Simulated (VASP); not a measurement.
# Run report: TiSn, geometry relaxation (part 5 of 7)

The same run, continued: TiSn (8 atoms in the cell); Kohn-Sham DFT of a periodic cell, PBE, VASP PAW PBE potentials, recommended, no spin polarisation (VASP 6.6.1); cutoff 520 eV, 4×4×6 k-mesh, Gaussian smearing of 0.15 eV. The structure was built on a prototype by a generator; it need not be a known phase.

Geometry of the input (Å; fractional positions):
```
3.9928  -4.7620  0.0409
4.0383  4.8000  -0.1825
-0.0724  -0.0953  4.1912
Ti 0.2430  0.2456  0.0109
Ti 0.2520  0.7302  0.0151
Ti 0.7391  0.2446  0.0324
Ti 0.7641  0.7557  0.0119
Sn 0.9829  0.9937  0.5151
Sn 0.9904  0.4761  0.5124
Sn 0.5027  0.0116  0.4719
Sn 0.5170  0.5124  0.4922
```

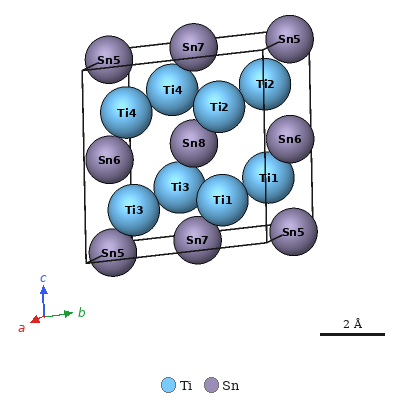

**Figure 1.** The structure as given in the input (spheres-only view of the cell of the calculation, set on other vectors, seen slightly off an axis; atoms are numbered from 1 in the order of the input).

Parts of OUTCAR, continued:
```
  FORCE on cell =-STRESS in cart. coord.  units (eV):
  Direction    XX          YY          ZZ          XY          YZ          ZX
  --------------------------------------------------------------------------------------
  -------------------------------------------------------------------------------------
  Total       -0.9126261     -0.6268402     -1.8603265     -0.1237061     -0.5497828      0.3314640
  in kB       -9.0644321     -6.2259350    -18.4772313     -1.2286800     -5.4605813      3.2921839
  external PRESSURE =     -11.2558662 kB  Pullay stress =       0.0000000 kB

 VOLUME and BASIS-vectors are now :
 -----------------------------------------------------------------------------
  energy-cutoff  :      520.00
  volume of cell :      161.31
      direct lattice vectors                 reciprocal lattice vectors
     4.031403432 -4.781135308  0.113045542     0.123968484 -0.104681216 -0.002317877
     4.049826872  4.799246194 -0.146698489     0.123523646  0.104231670  0.003291278
    -0.016605114 -0.112002360  4.170208788     0.000984758  0.006504320  0.239974760

 POSITION                                       TOTAL-FORCE (eV/Angst)
 -----------------------------------------------------------------------------------
      1.97381      0.00775      0.03659         0.050048     -0.134330     -0.082495
      3.97630      2.30436     -0.03736         0.187401      0.195635     -0.112047
      3.98395     -2.37140      0.11090         0.158897     -0.087226     -0.387186
      6.12128     -0.02964      0.01364        -0.246918      0.001696     -0.031085
      8.00937     -0.01983      2.11569         0.249413     -0.286209     -0.181399
      5.96577     -2.51157      2.19752         0.425748      0.085018     -0.101322
      2.01643     -2.38279      2.08555        -0.370055      0.100754      0.622501
      4.11839     -0.03896      2.05811        -0.454533      0.124662      0.273034
 -----------------------------------------------------------------------------------
    total drift:                               -0.000889     -0.006980     -0.000569

  FREE ENERGIE OF THE ION-ELECTRON SYSTEM (eV)
  ---------------------------------------------------
  free  energy   TOTEN  =       -48.3104239227 eV

  energy  without entropy=      -48.2334515479  energy(sigma->0) =      -48.27193774

--------------------------------------- Ionic step        3  -------------------------------------------

 number of electron     103.9999991 magnetization

------------------------ aborting loop EDIFF was not reached (unconverged)  ----------------------------

  FORCE on cell =-STRESS in cart. coord.  units (eV):
  Direction    XX          YY          ZZ          XY          YZ          ZX
  --------------------------------------------------------------------------------------
  -------------------------------------------------------------------------------------
  Total       -1.4576106     -0.9122544     -2.0049946     -0.0117358     -0.4641678     -0.7698606
  in kB      -14.4532727     -9.0456687    -19.8809851     -0.1163693     -4.6025625     -7.6337294
  external PRESSURE =     -14.4599755 kB  Pullay stress =       0.0000000 kB

 VOLUME and BASIS-vectors are now :
 -----------------------------------------------------------------------------
  energy-cutoff  :      520.00
  volume of cell :      161.58
      direct lattice vectors                 reciprocal lattice vectors
     4.053863810 -4.792269607  0.154981135     0.123395736 -0.104400822 -0.003525548
     4.056507082  4.798808731 -0.125908359     0.123205564  0.104305273  0.002583611
     0.015835110 -0.121697331  4.158016751    -0.000868539  0.007049770  0.240708913

 POSITION                                       TOTAL-FORCE (eV/Angst)
 -----------------------------------------------------------------------------------
      1.98101      0.00035      0.05152         0.090235     -0.101500     -0.108965
      3.98928      2.30493     -0.02441         0.222712      0.219235      0.127776
      4.01111     -2.38457      0.10493         0.059523     -0.048631      0.148822
      6.13252     -0.03984      0.05444        -0.198877      0.033682      0.053056
      8.07297     -0.05483      2.17285         0.050450     -0.113153     -0.270156
      1.98526      2.26231      2.09867         0.128954      0.171494     -0.325768
      2.01456     -2.38258      2.13713        -0.035055     -0.061873      0.226238
      4.13025     -0.03290      2.09724        -0.317941     -0.099255      0.148997
 -----------------------------------------------------------------------------------
    total drift:                               -0.016625     -0.012020     -0.006578

  FREE ENERGIE OF THE ION-ELECTRON SYSTEM (eV)
  ---------------------------------------------------
  free  energy   TOTEN  =       -48.3657364853 eV

  energy  without entropy=      -48.2909687463  energy(sigma->0) =      -48.32835262

[... ionic steps 4 to 14 ...]

--------------------------------------- Ionic step       15  -------------------------------------------

 number of electron     104.0000009 magnetization

------------------------ aborting loop because EDIFF is reached ----------------------------------------

  FORCE on cell =-STRESS in cart. coord.  units (eV):
  Direction    XX          YY          ZZ          XY          YZ          ZX
  --------------------------------------------------------------------------------------
  -------------------------------------------------------------------------------------
  Total       -0.0956581     -0.1546690     -0.0304181     -0.0167401      0.0669666      0.1461767
  in kB       -0.9629118     -1.5569262     -0.3061938     -0.1685090      0.6740982      1.4714410
  external PRESSURE =      -0.9420106 kB  Pullay stress =       0.0000000 kB

 VOLUME and BASIS-vectors are now :
 -----------------------------------------------------------------------------
  energy-cutoff  :      520.00
  volume of cell :      159.16
      direct lattice vectors                 reciprocal lattice vectors
     4.035306969 -4.820015087  0.216419758     0.123953281 -0.103909474 -0.004781312
     4.032115470  4.820267397 -0.225358240     0.123957619  0.104001704  0.005002944
    -0.003595316 -0.193036329  4.101939151     0.000270343  0.011196096  0.244314259

 POSITION                                       TOTAL-FORCE (eV/Angst)
 -----------------------------------------------------------------------------------
      1.99941     -0.02106      0.03244        -0.006425      0.009404     -0.011252
      4.02006      2.38760     -0.08210        -0.028011      0.019286      0.013543
      4.01401     -2.42923      0.13913         0.012461     -0.000309      0.005172
      6.02766     -0.02374      0.02787         0.022576      0.014175     -0.006505
      8.03564     -0.10197      2.07262         0.044481     -0.034316      0.008331
      6.02732     -2.52411      2.18721         0.026646      0.006403      0.001484
      6.03234      2.31603      1.96128        -0.047103     -0.009509      0.002306
      4.01696     -0.10304      2.07977        -0.024625     -0.005134     -0.013079
 -----------------------------------------------------------------------------------
    total drift:                                0.063115     -0.050360     -0.029358

  FREE ENERGIE OF THE ION-ELECTRON SYSTEM (eV)
  ---------------------------------------------------
  free  energy   TOTEN  =       -48.4705025511 eV

  energy  without entropy=      -48.4104476913  energy(sigma->0) =      -48.44047512

--------------------------------------- Ionic step       16  -------------------------------------------

 number of electron     104.0000009 magnetization

------------------------ aborting loop because EDIFF is reached ----------------------------------------

  FORCE on cell =-STRESS in cart. coord.  units (eV):
  Direction    XX          YY          ZZ          XY          YZ          ZX
  --------------------------------------------------------------------------------------
  -------------------------------------------------------------------------------------
  Total       -0.0299497     -0.0874479      0.0186453     -0.0200455      0.0666144      0.1541189
  in kB       -0.3015118     -0.8803619      0.1877071     -0.2018031      0.6706256      1.5515580
  external PRESSURE =      -0.3313889 kB  Pullay stress =       0.0000000 kB

 VOLUME and BASIS-vectors are now :
 -----------------------------------------------------------------------------
  energy-cutoff  :      520.00
  volume of cell :      159.15
      direct lattice vectors                 reciprocal lattice vectors
     4.035305545 -4.819981417  0.216903708     0.123955400 -0.103909687 -0.004797854
     4.031961083  4.820159436 -0.224664587     0.123960222  0.104004192  0.004983331
    -0.002995059 -0.192958422  4.101624621     0.000234806  0.011191774  0.244332513

 POSITION                                       TOTAL-FORCE (eV/Angst)
 -----------------------------------------------------------------------------------
      1.99934     -0.02108      0.03272        -0.003677      0.008377     -0.010358
      4.01993      2.38730     -0.08141        -0.026070      0.026723      0.009852
      4.01389     -2.42911      0.13969         0.011672     -0.001949     -0.000208
      6.02766     -0.02389      0.02882         0.018518      0.017143     -0.011488
      8.03563     -0.10201      2.07352         0.050497     -0.034992      0.014616
      6.02744     -2.52427      2.18782         0.028243      0.011528      0.004658
      6.03259      2.31628      1.96207        -0.048737     -0.017554      0.005623
      4.01739     -0.10296      2.08021        -0.030445     -0.009275     -0.012696
 -----------------------------------------------------------------------------------
    total drift:                                0.056733     -0.040959     -0.035850

  FREE ENERGIE OF THE ION-ELECTRON SYSTEM (eV)
  ---------------------------------------------------
  free  energy   TOTEN  =       -48.4705183428 eV

  energy  without entropy=      -48.4104773949  energy(sigma->0) =      -48.44049787

--------------------------------------- Ionic step       17  -------------------------------------------

 number of electron     104.0000013 magnetization

 Free energy of the ion-electron system (eV)
  ---------------------------------------------------
  ext. energy  EPLUGINS =         0.00000000
  ---------------------------------------------------
  free energy    TOTEN  =       -48.47142730 eV

  energy without entropy =      -48.41114250  energy(sigma->0) =      -48.44128490

 E-fermi :   9.7315     XC(G=0): -11.3818

 val. band max:        9.7295716485   @ k =   0.5000   0.2500   0.1667
 cond. band min:       9.7321335768   @ k =  -0.2500   0.5000   0.1667
 fundamental gap:      0.0025619283
 Fermi energy:         9.7314744952

 k-point     1 :       0.0000    0.0000    0.0000
  band No.  band energies     occupation
      1     -47.4114      2.00000
      2     -47.3951      2.00000
      3     -47.3950      2.00000
      4     -47.3798      2.00000
      5     -23.8104      2.00000
      6     -23.7939      2.00000
      7     -23.7938      2.00000
      8     -23.7733      2.00000
      9     -23.7142      2.00000
     10     -23.7141      2.00000
     11     -23.6864      2.00000
     12     -23.6855      2.00000
     13     -23.5667      2.00000
     14     -23.5223      2.00000
     15     -23.5216      2.00000
     16     -23.5020      2.00000
     17     -11.8269      2.00000
     18     -11.7459      2.00000
     19     -11.7452      2.00000
     20     -11.7422      2.00000
     21     -11.6520      2.00000
     22     -11.6409      2.00000
     23     -11.6250      2.00000
     24     -11.6248      2.00000
     25     -11.6192      2.00000
     26     -11.5817      2.00000
     27     -11.5816      2.00000
     28     -11.5406      2.00000
     29     -11.5339      2.00000
     30     -11.5225      2.00000
     31     -11.5224      2.00000
     32     -11.5208      2.00000
     33     -11.4722      2.00000
     34     -11.4583      2.00000
     35     -11.4581      2.00000
     36     -11.4160      2.00000
     37      -1.1634      2.00000
     38       2.2213      2.00000
     39       2.2279      2.00000
     40       4.0647      2.00000
     41       4.0673      2.00000
     42       4.1429      2.00000
     43       6.1181      2.00000
     44       7.6016      2.00000
     45       7.6028      2.00000
     46       8.1422      2.00000
     47       8.3143      2.00000
     48       8.4664      2.00000
     49       8.9025      2.00000
     50       8.9615      2.00000
     51       8.9627      2.00000
     52       9.0358      2.00000
     53       9.5322      1.93972
     54       9.8669      0.20170
     55      10.7234      0.00000
     56      10.7282      0.00000
     57      10.8601      0.00000
     58      11.0313      0.00000
     59      11.0326      0.00000
     60      11.2055      0.00000
     61      11.5694      0.00000
     62      11.9358      0.00000

 k-point     2 :       0.2500   -0.0000   -0.0000
  band No.  band energies     occupation
      1     -47.4090      2.00000
      2     -47.3975      2.00000
      3     -47.3928      2.00000
      4     -47.3821      2.00000
      5     -23.8080      2.00000
      6     -23.7963      2.00000
      7     -23.7908      2.00000
      8     -23.7763      2.00000
      9     -23.7100      2.00000
     10     -23.6900      2.00000
     11     -23.6895      2.00000
     12     -23.6623      2.00000
     13     -23.5807      2.00000
     14     -23.5466      2.00000
     15     -23.5221      2.00000
     16     -23.5127      2.00000
     17     -11.8020      2.00000
     18     -11.7472      2.00000
     19     -11.7247      2.00000
     20     -11.7128      2.00000
     21     -11.6392      2.00000
     22     -11.6345      2.00000
     23     -11.6270      2.00000
     24     -11.6117      2.00000
     25     -11.6098      2.00000
     26     -11.5919      2.00000
     27     -11.5808      2.00000
     28     -11.5486      2.00000
     29     -11.5390      2.00000
     30     -11.5377      2.00000
     31     -11.5260      2.00000
     32     -11.5251      2.00000
     33     -11.4884      2.00000
     34     -11.4875      2.00000
     35     -11.4580      2.00000
     36     -11.4412      2.00000
     37      -0.9018      2.00000
     38       1.1150      2.00000
     39       2.3616      2.00000
     40       3.5546      2.00000
     41       4.4010      2.00000
     42       5.5747      2.00000
     43       6.2909      2.00000
     44       7.7010      2.00000
     45       7.8140      2.00000
     46       7.8622      2.00000
     47       8.2107      2.00000
     48       8.3728      2.00000
     49       8.9109      2.00000
     50       8.9504      2.00000
     51       9.0943      2.00000
     52       9.1743      2.00000
     53       9.6494      1.56089
     54       9.9425      0.04668
     55      10.4203      0.00000
     56      10.7158      0.00000
     57      10.7653      0.00000
     58      11.0226      0.00000
     59      11.0480      0.00000
     60      11.3290      0.00000
     61      11.3660      0.00000
     62      11.9928      0.00000

 k-point     3 :       0.5000   -0.0000   -0.0000
  band No.  band energies     occupation
      1     -47.4035      2.00000
      2     -47.4030      2.00000
      3     -47.3877      2.00000
      4     -47.3872      2.00000
      5     -23.8024      2.00000
      6     -23.8019      2.00000
      7     -23.7838      2.00000
      8     -23.7832      2.00000
      9     -23.7001      2.00000
     10     -23.6998      2.00000
     11     -23.6318      2.00000
     12     -23.6305      2.00000
     13     -23.6055      2.00000
     14     -23.6040      2.00000
     15     -23.5219      2.00000
     16     -23.5215      2.00000
     17     -11.7629      2.00000
     18     -11.7611      2.00000
     19     -11.6908      2.00000
     20     -11.6889      2.00000
     21     -11.6308      2.00000
     22     -11.6301      2.00000
     23     -11.6000      2.00000
     24     -11.5989      2.00000
     25     -11.5795      2.00000
     26     -11.5787      2.00000
     27     -11.5782      2.00000
     28     -11.5775      2.00000
     29     -11.5600      2.00000
     30     -11.5573      2.00000
     31     -11.5435      2.00000
     32     -11.5427      2.00000
     33     -11.5222      2.00000
     34     -11.5215      2.00000
     35     -11.4561      2.00000
     36     -11.4555      2.00000
     37      -0.1290      2.00000
     38      -0.1211      2.00000
     39       2.7945      2.00000
     40       2.8121      2.00000
     41       5.2918      2.00000
     42       5.3011      2.00000
     43       7.7285      2.00000
     44       7.7353      2.00000
```

(Continued in part 6 of 7.)

The PBE cell relaxation behind this (8 atoms in its input) took 25 min (wall time) on 4 MPI ranks of Intel Xeon Platinum 8559C (Emerald Rapids). Command: `mpirun -np 4 vasp_std > vasp.out`. The host was shared, so the time is rough.

Follow-up:

The output of the VASP run above holds a warning:

```
You have a (more or less) 'small supercell' and for smaller cells
it is recommended to use the reciprocal-space projection scheme!
The real-space optimization is not efficient for small cells and it
is also less accurate ...
Therefore, set LREAL=.FALSE. in the INCAR file.
```

LREAL = Auto evaluates the projectors on a real-space grid. That approximation is meant to save time in large cells, and LREAL = .FALSE. avoids its error.

So the calculation was run again with this line in the INCAR, all else as before:

```
LREAL = .FALSE.
```

The warning no longer appears.

|  | first run | second run |
| --- | --- | --- |
| energy per atom, σ → 0 (eV) | -6.0552 | -6.0541 |

Here the values hardly move, which could only be known by checking.

Both runs used VASP 6.6.1, the later one in a build with local bug fixes. The second took 83 min on one core of an Intel Xeon 6975P-C, on a shared host.
